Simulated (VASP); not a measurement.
# Si3C: geometry relaxation (part 4 of 6)

Continued. System: Si3C (interface cell, 16 atoms in the cell). Method: Kohn-Sham DFT of a periodic cell, LDA, VASP PAW LDA potentials, recommended, no spin polarisation (VASP 6.6.1); cutoff 220 eV, 3×2×1 k-mesh, Gaussian smearing of 0.05 eV. 

Geometry of the input (Å; fractional positions):
```
3.4640  0.0000  0.0000
0.0000  4.8988  0.0000
0.0000  0.0000  14.0822
Si 0.0000  0.0000  0.0000
Si 0.5000  0.5000  0.1551
Si -0.0000  0.2500  0.1551
Si 0.5000  0.7500  -0.0000
Si -0.0000  0.0000  0.3102
Si 0.5000  0.5000  0.4653
Si -0.0000  0.2500  0.4653
Si 0.5000  0.7500  0.3102
Si -0.0000  0.0000  0.6204
Si 0.5000  0.5000  0.7153
Si -0.0000  0.0000  0.8102
Si 0.5000  0.5000  0.9051
C  -0.0000  0.2500  0.7153
C  0.5000  0.7500  0.6204
C  -0.0000  0.2500  0.9051
C  0.5000  0.7500  0.8102
```

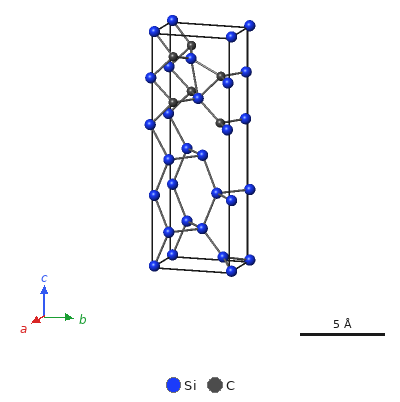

**Figure 1.** The geometry at step 1, counting from 0 (ball-and-stick view of the cell of the calculation, seen slightly off an axis).

### Parts of OUTCAR, continued
```
  FREE ENERGIE OF THE ION-ELECTRON SYSTEM (eV)
  ---------------------------------------------------
  free  energy   TOTEN  =      -108.5033080905 eV

  energy  without entropy=     -108.5033080905  energy(sigma->0) =     -108.50330809

--------------------------------------- Ionic step       31  -------------------------------------------

 number of electron      64.0000008 magnetization

------------------------ aborting loop because EDIFF is reached ----------------------------------------

  FORCE on cell =-STRESS in cart. coord.  units (eV):
  Direction    XX          YY          ZZ          XY          YZ          ZX
  --------------------------------------------------------------------------------------
  -------------------------------------------------------------------------------------
  Total      -17.9067005    -25.3801794      0.0499753      0.0000000      0.0237739      0.0000000
  in kB     -122.9163010   -174.2162249      0.3430434      0.0000000      0.1631905      0.0000000
  external PRESSURE =     -98.9298275 kB  Pullay stress =       0.0000000 kB

 VOLUME and BASIS-vectors are now :
 -----------------------------------------------------------------------------
  energy-cutoff  :      220.00
  volume of cell :      233.41
      direct lattice vectors                 reciprocal lattice vectors
     3.464008506  0.000000000  0.000000000     0.288682894  0.000000000  0.000000000
     0.000000000  4.898847810  0.000000000     0.000000000  0.204129632  0.000000000
     0.000000000  0.000000000 13.754467234     0.000000000  0.000000000  0.072703652

 POSITION                                       TOTAL-FORCE (eV/Angst)
 -----------------------------------------------------------------------------------
      0.00000      0.20086      0.23043         0.000000      0.003435     -0.017270
      1.73200      2.66070      2.51852         0.000000      0.006665      0.000121
      0.00000      1.23545      2.26998         0.000000      0.002475      0.029693
      1.73200      3.65533      0.47489         0.000000      0.007077      0.002636
      0.00000      0.21096      4.29469         0.000000      0.011960     -0.001891
      1.73200      2.65089      6.58467         0.000000     -0.012184     -0.013190
      0.00000      1.20582      6.33830         0.000000      0.008244      0.010505
      1.73200      3.68478      4.54314         0.000000     -0.003253     -0.011541
      0.00000      4.69896      8.16784         0.000000      0.008287      0.001507
      1.73200      2.32857      9.55873         0.000000     -0.002963     -0.007625
      0.00000      4.77820     11.01160         0.000000     -0.004914      0.005867
      1.73200      2.24961     12.40135         0.000000      0.004910     -0.004005
      0.00000      1.16230      9.53675         0.000000     -0.002116     -0.014059
      1.73200      3.65192      8.16757         0.000000     -0.000964      0.005850
      0.00000      1.20362     12.40141         0.000000     -0.015781      0.014896
      1.73200      3.61282     11.03381         0.000000     -0.010878     -0.001494
 -----------------------------------------------------------------------------------
    total drift:                                0.000000      0.000093     -0.000538

  FREE ENERGIE OF THE ION-ELECTRON SYSTEM (eV)
  ---------------------------------------------------
  free  energy   TOTEN  =      -108.5033172724 eV

  energy  without entropy=     -108.5033172724  energy(sigma->0) =     -108.50331727

--------------------------------------- Ionic step       32  -------------------------------------------

 number of electron      64.0000008 magnetization

 Free energy of the ion-electron system (eV)
  ---------------------------------------------------
  ext. energy  EPLUGINS =         0.00000000
  ---------------------------------------------------
  free energy    TOTEN  =      -108.50341431 eV

  energy without entropy =     -108.50341431  energy(sigma->0) =     -108.50341431

 E-fermi :   7.9959     XC(G=0): -10.5378

 val. band max:        7.7766217731   @ k =   0.0000   0.0000   0.0000
 cond. band min:       8.2263113963   @ k =   0.0000   0.0000   0.0000
 fundamental gap:      0.4496896232
 Fermi energy:         7.9958854531

 k-point     1 :       0.0000    0.0000    0.0000
  band No.  band energies     occupation
      1      -7.5573      2.00000
      2      -6.5391      2.00000
      3      -5.3266      2.00000
      4      -4.4152      2.00000
      5      -3.9698      2.00000
      6      -3.5762      2.00000
      7      -2.0514      2.00000
      8      -1.3101      2.00000
      9      -0.9379      2.00000
     10      -0.5026      2.00000
     11      -0.0082      2.00000
     12       1.1777      2.00000
     13       1.4375      2.00000
     14       1.7960      2.00000
     15       1.9399      2.00000
     16       2.8978      2.00000
     17       2.9699      2.00000
     18       3.0149      2.00000
     19       3.7056      2.00000
     20       3.9654      2.00000
     21       4.3842      2.00000
     22       4.6271      2.00000
     23       5.0356      2.00000
     24       5.2782      2.00000
     25       5.3752      2.00000
     26       5.7909      2.00000
     27       5.9702      2.00000
     28       6.6982      2.00000
     29       6.8384      2.00000
     30       6.9688      2.00000
     31       7.5144      2.00000
     32       7.7766      2.00000
     33       8.2263      0.00000
     34       8.3785      0.00000
     35       8.5127      0.00000
     36       9.1563      0.00000
     37       9.4728      0.00000
     38      10.1216      0.00000
     39      10.2709      0.00000
     40      10.2742      0.00000
     41      10.7211      0.00000
     42      11.0621      0.00000
     43      11.2696      0.00000
     44      11.7576      0.00000

 k-point     2 :       0.3333    0.0000    0.0000
  band No.  band energies     occupation
      1      -6.5416      2.00000
      2      -5.5955      2.00000
      3      -4.3855      2.00000
      4      -4.2552      2.00000
      5      -3.6039      2.00000
      6      -2.5147      2.00000
      7      -1.6317      2.00000
      8      -0.9476      2.00000
      9      -0.5759      2.00000
     10      -0.2403      2.00000
     11       0.1984      2.00000
     12       0.3305      2.00000
     13       0.6544      2.00000
     14       1.3472      2.00000
     15       1.8637      2.00000
     16       2.3142      2.00000
     17       2.6350      2.00000
     18       2.8026      2.00000
     19       2.8354      2.00000
     20       3.1327      2.00000
     21       3.4151      2.00000
     22       3.4922      2.00000
     23       3.6175      2.00000
     24       3.9293      2.00000
     25       4.0538      2.00000
     26       4.2205      2.00000
     27       4.8005      2.00000
     28       4.8131      2.00000
     29       5.0225      2.00000
     30       5.4382      2.00000
     31       5.4652      2.00000
     32       6.6727      2.00000
     33       8.5928      0.00000
     34       8.6722      0.00000
     35       8.7491      0.00000
     36       8.7556      0.00000
     37       8.8383      0.00000
     38       9.7381      0.00000
     39       9.8237      0.00000
     40      10.3286      0.00000
     41      10.4035      0.00000
     42      10.8686      0.00000
     43      11.1044      0.00000
     44      11.2122      0.00000

 k-point     3 :       0.0000    0.5000    0.0000
  band No.  band energies     occupation
      1      -6.4662      2.00000
      2      -6.4641      2.00000
      3      -5.3571      2.00000
      4      -5.3561      2.00000
      5      -3.8192      2.00000
      6      -3.8178      2.00000
      7      -3.0118      2.00000
      8      -3.0111      2.00000
      9      -0.8876      2.00000
     10      -0.8871      2.00000
     11       1.1987      2.00000
     12       1.1991      2.00000
     13       1.3930      2.00000
     14       1.3940      2.00000
     15       2.9269      2.00000
     16       2.9273      2.00000
     17       3.8444      2.00000
     18       3.8492      2.00000
     19       4.5136      2.00000
     20       4.5151      2.00000
     21       4.8028      2.00000
     22       4.8052      2.00000
     23       5.0238      2.00000
     24       5.0259      2.00000
     25       5.7384      2.00000
     26       5.7392      2.00000
     27       6.4595      2.00000
     28       6.4601      2.00000
     29       6.6863      2.00000
     30       6.6879      2.00000
     31       7.1309      2.00000
     32       7.1326      2.00000
     33       8.6388      0.00000
     34       8.6398      0.00000
     35       9.4218      0.00000
     36       9.4240      0.00000
     37       9.6931      0.00000
     38       9.6945      0.00000
     39      10.4935      0.00000
     40      10.4941      0.00000
     41      11.2675      0.00000
     42      11.2681      0.00000
     43      11.5054      0.00000
     44      11.5056      0.00000

 k-point     4 :       0.3333    0.5000    0.0000
  band No.  band energies     occupation
      1      -5.6699      2.00000
      2      -5.6678      2.00000
      3      -4.6075      2.00000
      4      -4.6067      2.00000
      5      -2.7092      2.00000
      6      -2.7078      2.00000
      7      -1.8719      2.00000
      8      -1.8712      2.00000
      9      -0.5593      2.00000
     10      -0.5569      2.00000
     11      -0.3112      2.00000
     12      -0.3098      2.00000
     13       0.7243      2.00000
     14       0.7246      2.00000
     15       1.4784      2.00000
     16       1.4790      2.00000
     17       2.5312      2.00000
     18       2.5322      2.00000
     19       2.8182      2.00000
     20       2.8189      2.00000
     21       3.0790      2.00000
     22       3.0795      2.00000
     23       3.8946      2.00000
     24       3.8950      2.00000
     25       4.8666      2.00000
     26       4.8680      2.00000
     27       5.3808      2.00000
     28       5.3820      2.00000
     29       5.8261      2.00000
     30       5.8274      2.00000
     31       6.1957      2.00000
     32       6.1960      2.00000
     33       9.5340      0.00000
     34       9.5360      0.00000
     35       9.9968      0.00000
     36       9.9972      0.00000
     37      10.5179      0.00000
     38      10.5188      0.00000
     39      10.8820      0.00000
     40      10.8828      0.00000
     41      11.1520      0.00000
     42      11.1529      0.00000
     43      11.9508      0.00000
     44      11.9518      0.00000

------------------------ aborting loop because EDIFF is reached ----------------------------------------

  FORCE on cell =-STRESS in cart. coord.  units (eV):
  Direction    XX          YY          ZZ          XY          YZ          ZX
  --------------------------------------------------------------------------------------
  -------------------------------------------------------------------------------------
  Total      -17.9076638    -25.3756007     -0.0269087      0.0000000     -0.0113865      0.0000000
  in kB     -122.9017788   -174.1548476     -0.1846764      0.0000000     -0.0781466      0.0000000
  external PRESSURE =     -99.0804343 kB  Pullay stress =       0.0000000 kB

 VOLUME and BASIS-vectors are now :
 -----------------------------------------------------------------------------
  energy-cutoff  :      220.00
  volume of cell :      233.45
      direct lattice vectors                 reciprocal lattice vectors
     3.464008506  0.000000000  0.000000000     0.288682894  0.000000000  0.000000000
     0.000000000  4.898847810  0.000000000     0.000000000  0.204129632  0.000000000
     0.000000000  0.000000000 13.756832477     0.000000000  0.000000000  0.072691152

 POSITION                                       TOTAL-FORCE (eV/Angst)
 -----------------------------------------------------------------------------------
      0.00000      0.20137      0.23058         0.000000      0.001729      0.010892
      1.73200      2.66210      2.51791         0.000000      0.006388      0.004280
      0.00000      1.23671      2.27162         0.000000     -0.005349      0.011175
      1.73200      3.65649      0.47449         0.000000     -0.007303     -0.003519
      0.00000      0.21231      4.29612         0.000000      0.005858      0.002226
      1.73200      2.65075      6.58449         0.000000      0.004535      0.002790
      0.00000      1.20627      6.34026         0.000000     -0.003008      0.005580
      1.73200      3.68529      4.54291         0.000000      0.001361     -0.008752
      0.00000      4.69921      8.16997         0.000000     -0.003189     -0.010380
      1.73200      2.32805      9.55987         0.000000     -0.003637     -0.004784
      0.00000      4.77665     11.01387         0.000000      0.008143      0.000059
      1.73200      2.24878     12.40345         0.000000      0.005360      0.005050
      0.00000      1.16213      9.53793         0.000000     -0.007710      0.008018
      1.73200      3.65127      8.16892         0.000000      0.002843     -0.003783
      0.00000      1.20202     12.40435         0.000000      0.001509     -0.011111
      1.73200      3.61138     11.03579         0.000000     -0.007531     -0.007740
 -----------------------------------------------------------------------------------
    total drift:                               -0.000000      0.000335     -0.000376

  FREE ENERGIE OF THE ION-ELECTRON SYSTEM (eV)
  ---------------------------------------------------
  free  energy   TOTEN  =      -108.5034143149 eV

  energy  without entropy=     -108.5034143149  energy(sigma->0) =     -108.50341431

 reached required accuracy - stopping structural energy minimisation
```

### CONTCAR
```
Si3C
   1.00000000000000
     3.4640085064999999    0.0000000000000000    0.0000000000000000
     0.0000000000000000    4.8988478100000004    0.0000000000000000
     0.0000000000000000    0.0000000000000000   13.7568324771199961
  Si              C
    12     4
Direct
     0.0000000000000000    0.0411053785760228    0.0167614527434442
     0.5000000000000000    0.5434131046696093    0.1830297000483927
     0.0000000000000000    0.2524489188532621    0.1651264655456219
     0.5000000000000000    0.7463977727178720    0.0344909765144484
     0.0000000000000000    0.0433382828253436    0.3122902032503092
     0.5000000000000000    0.5410968202830675    0.4786339355603770
     0.0000000000000000    0.2462363006020011    0.4608805924374036
     0.5000000000000000    0.7522773783378599    0.3302293382499237
     0.0000000000000000    0.9592488230769750    0.5938845511325125
     0.5000000000000000    0.4752244348502241    0.6949182764989786
     0.0000000000000000    0.9750562600057834    0.8006107347309267
     0.5000000000000000    0.4590417612692521    0.9016207444074384
     0.0000000000000000    0.2372248491933850    0.6933233221876126
     0.5000000000000000    0.7453331319986050    0.5938081881943721
     0.0000000000000000    0.2453680615937385    0.9016867707229693
     0.5000000000000000    0.7371887211469991    0.8022040085752608

  0.00000000E+00  0.00000000E+00  0.00000000E+00
  0.00000000E+00  0.00000000E+00  0.00000000E+00
  0.00000000E+00  0.00000000E+00  0.00000000E+00
  0.00000000E+00  0.00000000E+00  0.00000000E+00
  0.00000000E+00  0.00000000E+00  0.00000000E+00
  0.00000000E+00  0.00000000E+00  0.00000000E+00
  0.00000000E+00  0.00000000E+00  0.00000000E+00
  0.00000000E+00  0.00000000E+00  0.00000000E+00
  0.00000000E+00  0.00000000E+00  0.00000000E+00
  0.00000000E+00  0.00000000E+00  0.00000000E+00
  0.00000000E+00  0.00000000E+00  0.00000000E+00
  0.00000000E+00  0.00000000E+00  0.00000000E+00
  0.00000000E+00  0.00000000E+00  0.00000000E+00
  0.00000000E+00  0.00000000E+00  0.00000000E+00
  0.00000000E+00  0.00000000E+00  0.00000000E+00
  0.00000000E+00  0.00000000E+00  0.00000000E+00
```

### Trajectory as extended XYZ (Å, eV, eV/Å), 32 frames, from step=0 to step=31
```
16
Lattice="3.4640 0.0000 0.0000 0.0000 4.8988 0.0000 0.0000 0.0000 14.0822" Properties=species:S:1:pos:R:3:forces:R:3 step=0 energy=-101.13823
Si    0.0000    0.0000    0.0000    0.0000   3.0311   2.4440
Si    1.7320    2.4494    2.1843    0.0000   3.2805   0.1446
Si    0.0000    1.2247    2.1843    0.0000  -3.3636   0.3371
Si    1.7320    3.6741    0.0000    0.0000   5.3955  11.6625
Si    0.0000    0.0000    4.3686    0.0000   3.0798  -0.1673
Si    1.7320    2.4494    6.5529    0.0000   3.7273   0.9156
Si    0.0000    1.2247    6.5529    0.0000  -3.2960   0.2441
Si    1.7320    3.6741    4.3686    0.0000  -2.9781   0.1111
Si    0.0000    0.0000    8.7372    0.0000  -2.4769  -2.9928
Si    1.7320    2.4494   10.0734    0.0000  -2.1155  -1.6171
Si    0.0000    0.0000   11.4097    0.0000  -1.7130   0.0297
Si    1.7320    2.4494   12.7460    0.0000 -11.5015  -7.9348
C     0.0000    1.2247   10.0734    0.0000   2.3122  -1.1148
C     1.7320    3.6741    8.7372    0.0000   1.5820  -2.7206
C     0.0000    1.2247   12.7460    0.0000   2.4609   0.5152
C     1.7320    3.6741   11.4097    0.0000   2.5754   0.1434
16
Lattice="3.4640 0.0000 0.0000 0.0000 4.8988 0.0000 0.0000 0.0000 14.4157" Properties=species:S:1:pos:R:3:forces:R:3 step=1 energy=-103.94482
Si    0.0000    0.1462    0.1207    0.0000   2.9463  -0.7076
Si    1.7320    2.6077    2.2431    0.0000  -0.8840   2.3948
Si    0.0000    1.0624    2.2527    0.0000   0.2682   0.5229
Si    1.7320    3.9344    0.5760    0.0000  -2.0568  -1.1675
Si    0.0000    0.1486    4.4637    0.0000   0.1336   0.1916
Si    1.7320    2.6292    6.7532    0.0000   0.8997   0.8876
Si    0.0000    1.0657    6.7201    0.0000  -0.0817  -0.0743
Si    1.7320    3.5305    4.4775    0.0000  -0.2165   0.3449
Si    0.0000    4.7794    8.7962    0.0000   0.5524  -0.3378
Si    1.7320    2.3474   10.2321    0.0000   1.0941  -1.0019
Si    0.0000    4.8162   11.6813    0.0000   0.5716  -0.4033
Si    1.7320    1.8946   12.6559    0.0000   3.1338   0.8990
C     0.0000    1.3363   10.2569    0.0000  -1.5918  -1.3310
C     1.7320    3.7505    8.8097    0.0000  -1.1375  -0.8314
C     0.0000    1.3434   13.0732    0.0000  -2.2172   0.6179
C     1.7320    3.7984   11.6869    0.0000  -1.4143  -0.0039
16
Lattice="3.4640 0.0000 0.0000 0.0000 4.8988 0.0000 0.0000 0.0000 14.2391" Properties=species:S:1:pos:R:3:forces:R:3 step=2 energy=-105.45690
Si    0.0000    0.0688    0.0575    0.0000   3.3029   1.1108
Si    1.7320    2.5239    2.2120    0.0000   1.6771   1.0062
Si    0.0000    1.1484    2.2166    0.0000  -1.4576   0.3694
Si    1.7320    3.7966    0.2746    0.0000  -3.9517   0.3501
Si    0.0000    0.0699    4.4133    0.0000   1.9306  -0.0638
Si    1.7320    2.5340    6.6474    0.0000   2.2487   0.8427
Si    0.0000    1.1499    6.6316    0.0000  -1.5876  -0.0095
Si    1.7320    3.6065    4.4199    0.0000  -1.9614   0.2807
Si    0.0000    4.8426    8.7640    0.0000  -0.9200  -1.4824
Si    1.7320    2.4014   10.1476    0.0000   0.1501  -1.4524
Si    0.0000    4.8600   11.5375    0.0000  -0.6085  -0.1298
Si    1.7320    2.1884   12.7011    0.0000   1.1084   2.4213
C     0.0000    1.2772   10.1594    0.0000   0.0700  -1.0707
C     1.7320    3.7100    8.7704    0.0000   0.0607  -1.5631
C     0.0000    1.2806   12.9001    0.0000  -0.2563  -0.5468
C     1.7320    3.7326   11.5402    0.0000   0.1945  -0.0628
```

(Continued in part 5 of 6.)

Timing: the LDA cell relaxation behind this (16 atoms in its input) took 43 s (wall time) on 8 MPI ranks of AMD EPYC 7R13 (Zen 3). Launch command: `mpirun -np 8 vasp_std > vasp.out`. The host was shared, so the time is rough.

A second look at the settings:

There is a fault in the input of the VASP run above. ENCUT = 220 eV lies below the default cutoff (ENMAX) of the C potential. An incomplete basis shows most in the stress, where it acts as a false pressure (Pulay stress), and so also in a relaxed cell. The usual choice for stresses is about 1.3 times the largest ENMAX.

So the calculation was run again with this line in the INCAR, and nothing else changed:

```
ENCUT = 520
```

|  | first run | second run |
| --- | --- | --- |
| relaxed volume per atom (Å³) | 14.59 | 14.99 |
| relaxed length of the third cell vector (Å) | 13.757 | 14.132 |
| gap on the k mesh (eV) | 0.45 | 0.19 |

With the change the relaxed volume per atom grows by 0.40 Å³ (2.7 %) and the gap falls by 0.26 eV. As far as this setting goes, the second run's values are the better ones. The other settings and the input cell are as before, and weren't tested. Both runs hold part of the cell fixed (LATTICE_CONSTRAINTS).

Both runs used VASP 6.6.1, the later one in a build with local bug fixes that don't change this comparison. The second took 6.3 min on one core of an Intel Xeon 6975P-C, on a shared host.
